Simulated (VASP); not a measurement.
**NaTaO₂: geometry relaxation (part 1 of 4)**

System: NaTaO₂ (P1, 8 atoms in the cell).
Method: Kohn-Sham DFT of a periodic cell, PBE, VASP PAW PBE potentials, recommended, no spin polarisation (VASP 6.6.1).

The structure was built on a prototype by a generator; it need not be a known phase.

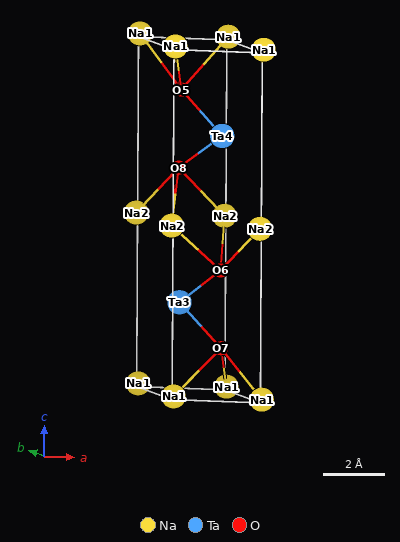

Figure 1. The structure as given in the input (ball-and-stick view of the cell of the calculation, set on other vectors, seen slightly off an axis; atoms are numbered from 1 in the order of the input).

INCAR:
```
ALGO = Fast
EDIFF = 1E-5
EDIFFG = -0.03
ENCUT = 520
GGA = PE
IBRION = 2
ISIF = 3
ISMEAR = 0
ISYM = 0
LASPH = True
LCHARG = False
LREAL = Auto
LWAVE = False
NELM = 80
NSW = 110
PREC = Normal
SIGMA = 0.05
```

KPOINTS:
```
k-points
0
Gamma
  7 7 2
```

POSCAR:
```
NaTaO2
1.0
    2.9188369600     -0.0028590200     -0.0185365500
   -1.4618949500      2.5526291400      0.0382913500
   -0.0732217700      0.1323804800     11.6739601000
Na Ta O
2 2 4
Direct
    0.9958752000      0.0204513300      0.9914028000
    0.0176954400      0.0038888400      0.5029814800
    0.3229859800      0.6698200800      0.7435960000
    0.6552471500      0.3457372000      0.2529132100
    0.3178339000      0.6747960000      0.1357539500
    0.6689825500      0.3511490400      0.6374371000
    0.6598779600      0.3520120800      0.8598782400
    0.3457021200      0.6790470200      0.3592367800
```

Launch command:
```bash
cat potpaw_PBE.64/Na_pv/POTCAR potpaw_PBE.64/Ta_pv/POTCAR potpaw_PBE.64/O/POTCAR > POTCAR
mpirun -np 1 vasp_std > vasp.out
```

OSZICAR:
```
N       E                     dE             d eps       ncg     rms          rms(c)
DAV:   1     0.742140371093E+03    0.74214E+03   -0.31985E+04  3608   0.203E+03
DAV:   2     0.113090875956E+02   -0.73083E+03   -0.70994E+03  3916   0.562E+02
DAV:   3    -0.684620544900E+02   -0.79771E+02   -0.78022E+02  4060   0.179E+02
DAV:   4    -0.718505334341E+02   -0.33885E+01   -0.33626E+01  4572   0.374E+01
DAV:   5    -0.719407699054E+02   -0.90236E-01   -0.89880E-01  4600   0.567E+00    0.365E+01
RMM:   6    -0.630151675280E+02    0.89256E+01   -0.38471E+01  4162   0.271E+01    0.169E+01
RMM:   7    -0.635272939406E+02   -0.51213E+00   -0.83727E+00  4687   0.111E+01    0.770E+00
RMM:   8    -0.634697546862E+02    0.57539E-01   -0.15405E+00  4243   0.626E+00    0.174E+00
RMM:   9    -0.633934033100E+02    0.76351E-01   -0.34900E-01  4472   0.309E+00    0.483E-01
RMM:  10    -0.633999249493E+02   -0.65216E-02   -0.12537E-01  4443   0.132E+00    0.328E-01
RMM:  11    -0.633988744457E+02    0.10505E-02   -0.12757E-02  4517   0.682E-01    0.884E-02
RMM:  12    -0.633992467619E+02   -0.37232E-03   -0.43428E-03  4909   0.274E-01    0.457E-02
RMM:  13    -0.633993677263E+02   -0.12096E-03   -0.15169E-03  4242   0.180E-01    0.626E-02
RMM:  14    -0.633993215803E+02    0.46146E-04   -0.40472E-04  4050   0.881E-02    0.403E-02
RMM:  15    -0.633993057240E+02    0.15856E-04   -0.30456E-04  3607   0.680E-02    0.728E-03
RMM:  16    -0.633993162643E+02   -0.10540E-04   -0.11976E-04  3678   0.371E-02    0.664E-03
RMM:  17    -0.633993179131E+02   -0.16488E-05   -0.36167E-05  2143   0.181E-02
   1 F= -.63399318E+02 E0= -.63399318E+02  d E =-.633993E+02
       N       E                     dE             d eps       ncg     rms          rms(c)
DAV:   1    -0.637275895497E+02   -0.32827E+00   -0.32713E+02  3632   0.146E+02    0.139E+01
RMM:   2    -0.630528330157E+02    0.67476E+00   -0.18724E+01  4107   0.308E+01    0.657E+00
RMM:   3    -0.630107209884E+02    0.42112E-01   -0.61719E+00  4135   0.170E+01    0.159E+00
RMM:   4    -0.630114382466E+02   -0.71726E-03   -0.91130E-01  4657   0.736E+00    0.828E-01
RMM:   5    -0.630191592808E+02   -0.77210E-02   -0.29551E-01  4643   0.314E+00    0.502E-01
RMM:   6    -0.630199189003E+02   -0.75962E-03   -0.73389E-02  4771   0.164E+00    0.350E-01
RMM:   7    -0.630189935828E+02    0.92532E-03   -0.15736E-02  4600   0.634E-01    0.193E-01
RMM:   8    -0.630188345054E+02    0.15908E-03   -0.57496E-03  4815   0.361E-01    0.918E-02
RMM:   9    -0.630189883166E+02   -0.15381E-03   -0.18678E-03  4968   0.179E-01    0.690E-02
RMM:  10    -0.630189173509E+02    0.70966E-04   -0.95422E-04  4020   0.147E-01    0.158E-02
RMM:  11    -0.630189321372E+02   -0.14786E-04   -0.22575E-04  4187   0.668E-02    0.116E-02
RMM:  12    -0.630189368174E+02   -0.46802E-05   -0.94055E-05  2798   0.325E-02
   2 F= -.63018937E+02 E0= -.63018937E+02  d E =0.380381E+00
       N       E                     dE             d eps       ncg     rms          rms(c)
DAV:   1    -0.639759597214E+02   -0.95703E+00   -0.12045E+02  3608   0.805E+01    0.879E+00
RMM:   2    -0.637156246418E+02    0.26034E+00   -0.69110E+00  4106   0.186E+01    0.397E+00
RMM:   3    -0.636647446004E+02    0.50880E-01   -0.22648E+00  4042   0.103E+01    0.998E-01
RMM:   4    -0.636803136448E+02   -0.15569E-01   -0.41281E-01  4679   0.495E+00    0.536E-01
RMM:   5    -0.636840582280E+02   -0.37446E-02   -0.96774E-02  4792   0.176E+00    0.257E-01
RMM:   6    -0.636851950365E+02   -0.11368E-02   -0.19314E-02  4628   0.869E-01    0.185E-01
RMM:   7    -0.636850199185E+02    0.17512E-03   -0.47287E-03  4551   0.437E-01    0.909E-02
RMM:   8    -0.636851073911E+02   -0.87473E-04   -0.18839E-03  5207   0.254E-01    0.418E-02
RMM:   9    -0.636851213226E+02   -0.13931E-04   -0.31602E-04  4051   0.871E-02    0.139E-02
RMM:  10    -0.636851274683E+02   -0.61457E-05   -0.99734E-05  3141   0.427E-02
   3 F= -.63685127E+02 E0= -.63685127E+02  d E =-.285810E+00
       N       E                     dE             d eps       ncg     rms          rms(c)
DAV:   1    -0.636853036732E+02   -0.18235E-03   -0.17449E-02  4164   0.101E+00    0.110E-01
RMM:   2    -0.636852777208E+02    0.25952E-04   -0.10868E-03  4048   0.227E-01    0.514E-02
RMM:   3    -0.636852739630E+02    0.37578E-05   -0.34250E-04  3989   0.124E-01    0.111E-02
RMM:   4    -0.636852768240E+02   -0.28610E-05   -0.64520E-05  3575   0.584E-02
   4 F= -.63685277E+02 E0= -.63685277E+02  d E =-.285959E+00
       N       E                     dE             d eps       ncg     rms          rms(c)
DAV:   1    -0.637220804434E+02   -0.36806E-01   -0.11810E+01  3676   0.231E+01    0.149E+00
RMM:   2    -0.637284936961E+02   -0.64133E-02   -0.37559E-01  3993   0.464E+00    0.809E-01
RMM:   3    -0.637221419923E+02    0.63517E-02   -0.77843E-02  4243   0.224E+00    0.185E-01
RMM:   4    -0.637238019298E+02   -0.16599E-02   -0.26381E-02  5432   0.114E+00    0.121E-01
RMM:   5    -0.637239416477E+02   -0.13972E-03   -0.32260E-03  4734   0.295E-01    0.834E-02
RMM:   6    -0.637239157451E+02    0.25903E-04   -0.58447E-04  4632   0.129E-01    0.388E-02
RMM:   7    -0.637238988735E+02    0.16872E-04   -0.19200E-04  4495   0.775E-02    0.105E-02
RMM:   8    -0.637238991149E+02   -0.24142E-06   -0.59283E-05  3090   0.404E-02
   5 F= -.63723899E+02 E0= -.63723899E+02  d E =-.386223E-01
       N       E                     dE             d eps       ncg     rms          rms(c)
DAV:   1    -0.637243843815E+02   -0.48551E-03   -0.15425E-01  4756   0.261E+00    0.169E-01
RMM:   2    -0.637244457579E+02   -0.61376E-04   -0.48674E-03  3916   0.524E-01    0.913E-02
RMM:   3    -0.637243560650E+02    0.89693E-04   -0.98801E-04  4053   0.249E-01    0.228E-02
RMM:   4    -0.637243719758E+02   -0.15911E-04   -0.31483E-04  5311   0.127E-01    0.139E-02
RMM:   5    -0.637243727896E+02   -0.81378E-06   -0.34544E-05  2540   0.344E-02
   6 F= -.63724373E+02 E0= -.63724373E+02  d E =-.390960E-01
       N       E                     dE             d eps       ncg     rms          rms(c)
DAV:   1    -0.637540493149E+02   -0.29677E-01   -0.50377E+00  3752   0.152E+01    0.173E+00
RMM:   2    -0.637379164319E+02    0.16133E-01   -0.17015E-01  4071   0.298E+00    0.814E-01
RMM:   3    -0.637342141944E+02    0.37022E-02   -0.74558E-02  3868   0.198E+00    0.175E-01
RMM:   4    -0.637346705174E+02   -0.45632E-03   -0.13486E-02  4829   0.976E-01    0.961E-02
RMM:   5    -0.637348142594E+02   -0.14374E-03   -0.30080E-03  4855   0.300E-01    0.608E-02
RMM:   6    -0.637348261163E+02   -0.11857E-04   -0.80543E-04  4295   0.152E-01    0.550E-02
RMM:   7    -0.637347724374E+02    0.53679E-04   -0.21022E-04  3879   0.823E-02    0.223E-02
RMM:   8    -0.637347692873E+02    0.31501E-05   -0.11838E-04  3944   0.544E-02    0.979E-03
RMM:   9    -0.637347683627E+02    0.92457E-06   -0.16969E-05  2277   0.239E-02
   7 F= -.63734768E+02 E0= -.63734768E+02  d E =-.103956E-01
       N       E                     dE             d eps       ncg     rms          rms(c)
DAV:   1    -0.637350405395E+02   -0.27125E-03   -0.40963E-02  4824   0.140E+00    0.157E-01
RMM:   2    -0.637349067219E+02    0.13382E-03   -0.13763E-03  3911   0.259E-01    0.725E-02
RMM:   3    -0.637348764420E+02    0.30280E-04   -0.55355E-04  3754   0.166E-01    0.158E-02
RMM:   4    -0.637348774254E+02   -0.98340E-06   -0.92614E-05  4210   0.777E-02
   8 F= -.63734877E+02 E0= -.63734877E+02  d E =-.105046E-01
       N       E                     dE             d eps       ncg     rms          rms(c)
DAV:   1    -0.637366681370E+02   -0.17917E-02   -0.41508E+00  3772   0.119E+01    0.462E-01
RMM:   2    -0.637422601454E+02   -0.55920E-02   -0.66444E-02  3872   0.189E+00    0.218E-01
RMM:   3    -0.637427350427E+02   -0.47490E-03   -0.10719E-02  4681   0.892E-01    0.964E-02
RMM:   4    -0.637429937485E+02   -0.25871E-03   -0.40228E-03  5186   0.425E-01    0.395E-02
RMM:   5    -0.637430117750E+02   -0.18027E-04   -0.35764E-04  4595   0.109E-01    0.228E-02
RMM:   6    -0.637430107901E+02    0.98498E-06   -0.55668E-05  2819   0.447E-02
   9 F= -.63743011E+02 E0= -.63743011E+02  d E =-.813336E-02
       N       E                     dE             d eps       ncg     rms          rms(c)
DAV:   1    -0.637427775273E+02    0.23425E-03   -0.79299E-01  3980   0.520E+00    0.201E-01
RMM:   2    -0.637438255694E+02   -0.10480E-02   -0.12438E-02  3879   0.823E-01    0.934E-02
RMM:   3    -0.637439143282E+02   -0.88759E-04   -0.20008E-03  4721   0.378E-01    0.408E-02
RMM:   4    -0.637439569472E+02   -0.42619E-04   -0.71291E-04  4991   0.179E-01    0.162E-02
RMM:   5    -0.637439595685E+02   -0.26212E-05   -0.61009E-05  3153   0.472E-02
  10 F= -.63743960E+02 E0= -.63743960E+02  d E =-.908214E-02
       N       E                     dE             d eps       ncg     rms          rms(c)
DAV:   1    -0.637465035826E+02   -0.25466E-02   -0.31024E-01  4040   0.381E+00    0.413E-01
RMM:   2    -0.637453389480E+02    0.11646E-02   -0.90809E-03  4021   0.695E-01    0.201E-01
RMM:   3    -0.637449882064E+02    0.35074E-03   -0.40619E-03  3849   0.463E-01    0.479E-02
RMM:   4    -0.637450013853E+02   -0.13179E-04   -0.73492E-04  4713   0.220E-01    0.263E-02
RMM:   5    -0.637450080270E+02   -0.66417E-05   -0.18672E-04  4552   0.802E-02    0.165E-02
RMM:   6    -0.637450089698E+02   -0.94275E-06   -0.59520E-05  3698   0.441E-02
  11 F= -.63745009E+02 E0= -.63745009E+02  d E =-.104940E-02
       N       E                     dE             d eps       ncg     rms          rms(c)
DAV:   1    -0.637450645901E+02   -0.56563E-04   -0.51021E-03  4792   0.482E-01    0.531E-02
RMM:   2    -0.637450466058E+02    0.17984E-04   -0.14531E-04  3891   0.868E-02    0.260E-02
RMM:   3    -0.637450402861E+02    0.63197E-05   -0.64741E-05  3356   0.577E-02
  12 F= -.63745040E+02 E0= -.63745040E+02  d E =-.108072E-02
       N       E                     dE             d eps       ncg     rms          rms(c)
DAV:   1    -0.637458354302E+02   -0.78882E-03   -0.18264E-01  3732   0.255E+00    0.191E-01
RMM:   2    -0.637458249943E+02    0.10436E-04   -0.38237E-03  3995   0.455E-01    0.979E-02
RMM:   3    -0.637457766735E+02    0.48321E-04   -0.12141E-03  4438   0.259E-01    0.218E-02
RMM:   4    -0.637457886680E+02   -0.11994E-04   -0.23534E-04  4543   0.115E-01    0.142E-02
RMM:   5    -0.637457916326E+02   -0.29646E-05   -0.56944E-05  3128   0.484E-02
  13 F= -.63745792E+02 E0= -.63745792E+02  d E =-.751346E-03
       N       E                     dE             d eps       ncg     rms          rms(c)
DAV:   1    -0.637460502924E+02   -0.26162E-03   -0.67700E-02  3816   0.155E+00    0.115E-01
RMM:   2    -0.637460557127E+02   -0.54203E-05   -0.14256E-03  4000   0.277E-01    0.593E-02
RMM:   3    -0.637460365540E+02    0.19159E-04   -0.42287E-04  4415   0.157E-01    0.127E-02
RMM:   4    -0.637460439991E+02   -0.74450E-05   -0.11163E-04  4088   0.737E-02    0.944E-03
RMM:   5    -0.637460450413E+02   -0.10423E-05   -0.19106E-05  2211   0.324E-02
  14 F= -.63746045E+02 E0= -.63746045E+02  d E =-.100476E-02
       N       E                     dE             d eps       ncg     rms          rms(c)
DAV:   1    -0.637461314547E+02   -0.87456E-04   -0.27016E-01  3628   0.310E+00    0.231E-01
RMM:   2    -0.637461312554E+02    0.19931E-06   -0.56819E-03  3998   0.554E-01    0.119E-01
RMM:   3    -0.637460625050E+02    0.68750E-04   -0.17935E-03  4438   0.314E-01    0.260E-02
RMM:   4    -0.637460807397E+02   -0.18235E-04   -0.34958E-04  4667   0.139E-01    0.174E-02
RMM:   5    -0.637460851741E+02   -0.44344E-05   -0.86280E-05  3812   0.577E-02
  15 F= -.63746085E+02 E0= -.63746085E+02  d E =-.104489E-02
       N       E                     dE             d eps       ncg     rms          rms(c)
DAV:   1    -0.637461658792E+02   -0.85139E-04   -0.76979E-02  3708   0.166E+00    0.126E-01
RMM:   2    -0.637461590461E+02    0.68331E-05   -0.16474E-03  3999   0.296E-01    0.642E-02
RMM:   3    -0.637461396770E+02    0.19369E-04   -0.52976E-04  4384   0.171E-01    0.142E-02
RMM:   4    -0.637461430342E+02   -0.33572E-05   -0.95434E-05  4030   0.749E-02
  16 F= -.63746143E+02 E0= -.63746143E+02  d E =-.110275E-02
       N       E                     dE             d eps       ncg     rms          rms(c)
DAV:   1    -0.637462899207E+02   -0.15024E-03   -0.28382E-01  3612   0.294E+00    0.735E-02
RMM:   2    -0.637467072130E+02   -0.41729E-03   -0.46735E-03  3961   0.506E-01    0.327E-02
RMM:   3    -0.637467836402E+02   -0.76427E-04   -0.88792E-04  4937   0.229E-01    0.170E-02
RMM:   4    -0.637467972136E+02   -0.13573E-04   -0.19818E-04  3995   0.920E-02    0.887E-03
RMM:   5    -0.637467979614E+02   -0.74778E-06   -0.17867E-05  2269   0.278E-02
  17 F= -.63746798E+02 E0= -.63746798E+02  d E =-.654927E-03
       N       E                     dE             d eps       ncg     rms          rms(c)
DAV:   1    -0.637466932097E+02    0.10400E-03   -0.25890E-01  3600   0.280E+00    0.678E-02
RMM:   2    -0.637470722748E+02   -0.37907E-03   -0.42547E-03  3955   0.483E-01    0.300E-02
RMM:   3    -0.637471436745E+02   -0.71400E-04   -0.82603E-04  4968   0.220E-01    0.163E-02
RMM:   4    -0.637471564229E+02   -0.12748E-04   -0.18507E-04  3919   0.883E-02    0.920E-03
RMM:   5    -0.637471572884E+02   -0.86556E-06   -0.19869E-05  2263   0.287E-02
  18 F= -.63747157E+02 E0= -.63747157E+02  d E =-.101425E-02
       N       E                     dE             d eps       ncg     rms          rms(c)
DAV:   1    -0.637451950172E+02    0.19614E-02   -0.10356E+00  3600   0.562E+00    0.136E-01
RMM:   2    -0.637467337028E+02   -0.15387E-02   -0.17258E-02  3955   0.972E-01    0.602E-02
RMM:   3    -0.637470241498E+02   -0.29045E-03   -0.33680E-03  4979   0.445E-01    0.331E-02
RMM:   4    -0.637470775464E+02   -0.53397E-04   -0.76368E-04  4866   0.179E-01    0.203E-02
RMM:   5    -0.637470808304E+02   -0.32840E-05   -0.92874E-05  3091   0.544E-02
  19 F= -.63747081E+02 E0= -.63747081E+02  d E =-.937796E-03
       N       E                     dE             d eps       ncg     rms          rms(c)
DAV:   1    -0.637464214319E+02    0.65611E-03   -0.46247E-01  3600   0.377E+00    0.913E-02
RMM:   2    -0.637471043517E+02   -0.68292E-03   -0.76219E-03  3957   0.646E-01    0.405E-02
RMM:   3    -0.637472293010E+02   -0.12495E-03   -0.14503E-03  4947   0.293E-01    0.220E-02
RMM:   4    -0.637472508142E+02   -0.21513E-04   -0.31769E-04  4317   0.117E-01    0.125E-02
RMM:   5    -0.637472513455E+02   -0.53138E-06   -0.30350E-05  2528   0.350E-02
  20 F= -.63747251E+02 E0= -.63747251E+02  d E =-.110831E-02
       N       E                     dE             d eps       ncg     rms          rms(c)
DAV:   1    -0.637470760844E+02    0.17473E-03   -0.88352E-02  3736   0.164E+00    0.400E-02
RMM:   2    -0.637472057745E+02   -0.12969E-03   -0.14449E-03  3983   0.282E-01    0.177E-02
RMM:   3    -0.637472288385E+02   -0.23064E-04   -0.26584E-04  4752   0.127E-01    0.939E-03
RMM:   4    -0.637472328344E+02   -0.39960E-05   -0.59825E-05  3031   0.543E-02
  21 F= -.63747233E+02 E0= -.63747233E+02  d E =-.108980E-02
       N       E                     dE             d eps       ncg     rms          rms(c)
DAV:   1    -0.637471923330E+02    0.36505E-04   -0.35240E-02  3788   0.104E+00    0.258E-02
RMM:   2    -0.637472441842E+02   -0.51851E-04   -0.57793E-04  3950   0.177E-01    0.112E-02
RMM:   3    -0.637472533602E+02   -0.91760E-05   -0.10524E-04  4382   0.796E-02    0.565E-03
RMM:   4    -0.637472548793E+02   -0.15191E-05   -0.23543E-05  2262   0.361E-02
  22 F= -.63747255E+02 E0= -.63747255E+02  d E =-.111185E-02
       N       E                     dE             d eps       ncg     rms          rms(c)
DAV:   1    -0.637475911310E+02   -0.33777E-03   -0.99386E-02  3648   0.220E+00    0.205E-01
RMM:   2    -0.637474613774E+02    0.12975E-03   -0.32039E-03  4085   0.415E-01    0.962E-02
RMM:   3    -0.637474218824E+02    0.39495E-04   -0.10360E-03  4110   0.239E-01    0.204E-02
RMM:   4    -0.637474281245E+02   -0.62421E-05   -0.20587E-04  4553   0.116E-01    0.113E-02
RMM:   5    -0.637474303089E+02   -0.21844E-05   -0.49701E-05  3060   0.426E-02
  23 F= -.63747430E+02 E0= -.63747430E+02  d E =-.175430E-03
       N       E                     dE             d eps       ncg     rms          rms(c)
DAV:   1    -0.637474414119E+02   -0.13287E-04   -0.34242E-03  4172   0.405E-01    0.391E-02
RMM:   2    -0.637474343485E+02    0.70634E-05   -0.11425E-04  4028   0.773E-02    0.178E-02
RMM:   3    -0.637474339559E+02    0.39264E-06   -0.43215E-05  3118   0.448E-02
  24 F= -.63747434E+02 E0= -.63747434E+02  d E =-.179077E-03
       N       E                     dE             d eps       ncg     rms          rms(c)
DAV:   1    -0.637474350943E+02   -0.74584E-06   -0.69092E-04  4568   0.181E-01    0.165E-02
RMM:   2    -0.637474345535E+02    0.54086E-06   -0.23297E-05  2229   0.335E-02
  25 F= -.63747435E+02 E0= -.63747435E+02  d E =-.179674E-03
       N       E                     dE             d eps       ncg     rms          rms(c)
DAV:   1    -0.637474612718E+02   -0.26177E-04   -0.56527E-02  3600   0.146E+00    0.573E-02
RMM:   2    -0.637475455297E+02   -0.84258E-04   -0.12330E-03  3997   0.255E-01    0.282E-02
RMM:   3    -0.637475487019E+02   -0.31721E-05   -0.21082E-04  4655   0.118E-01    0.116E-02
RMM:   4    -0.637475511611E+02   -0.24593E-05   -0.58099E-05  3520   0.555E-02
  26 F= -.63747551E+02 E0= -.63747551E+02  d E =-.116608E-03
```

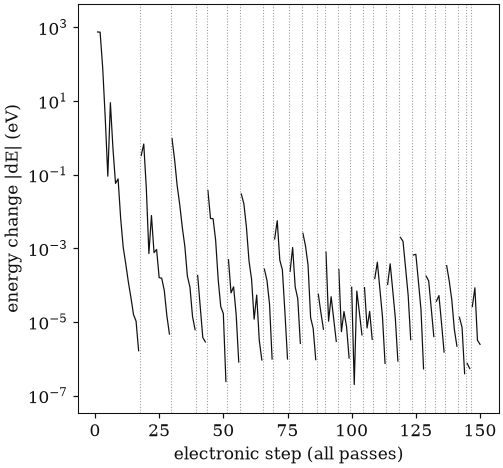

Figure 2. Convergence of the self-consistent field: energy change |dE| against the electronic step. Each stretch between dotted lines is the SCF of one geometry step of a relaxation. The 26 ionic steps take 2 to 17 electronic steps each. The density is held fixed in the first few steps, and dE rises again when its update begins.

The PBE cell relaxation behind this (8 atoms in its input) took 12 min of wall time on one MPI rank of Intel Xeon Platinum 8488C (Sapphire Rapids). The host was shared with other jobs, which can slow a run.

A closer look at the VASP input:

The output of the VASP run above holds a warning:

```
You have a (more or less) 'small supercell' and for smaller cells
it is recommended to use the reciprocal-space projection scheme!
The real-space optimization is not efficient for small cells and it
is also less accurate ...
Therefore, set LREAL=.FALSE. in the INCAR file.
```

LREAL = Auto evaluates the projectors on a real-space grid. That approximation is meant to save time in large cells, and LREAL = .FALSE. avoids its error.

The run was repeated with this line in the INCAR, and nothing else changed:

```
LREAL = .FALSE.
```

The warning no longer appears.

|  | first run | second run |
| --- | --- | --- |
| energy per atom, σ → 0 (eV) | -7.9684 | -7.9683 |

Here the values hardly move, which could only be known by checking.

Both runs used VASP 6.6.1, the later one in a build with local bug fixes. The second took 6.6 min on one core of an Intel Xeon 6975P-C, on a shared host.
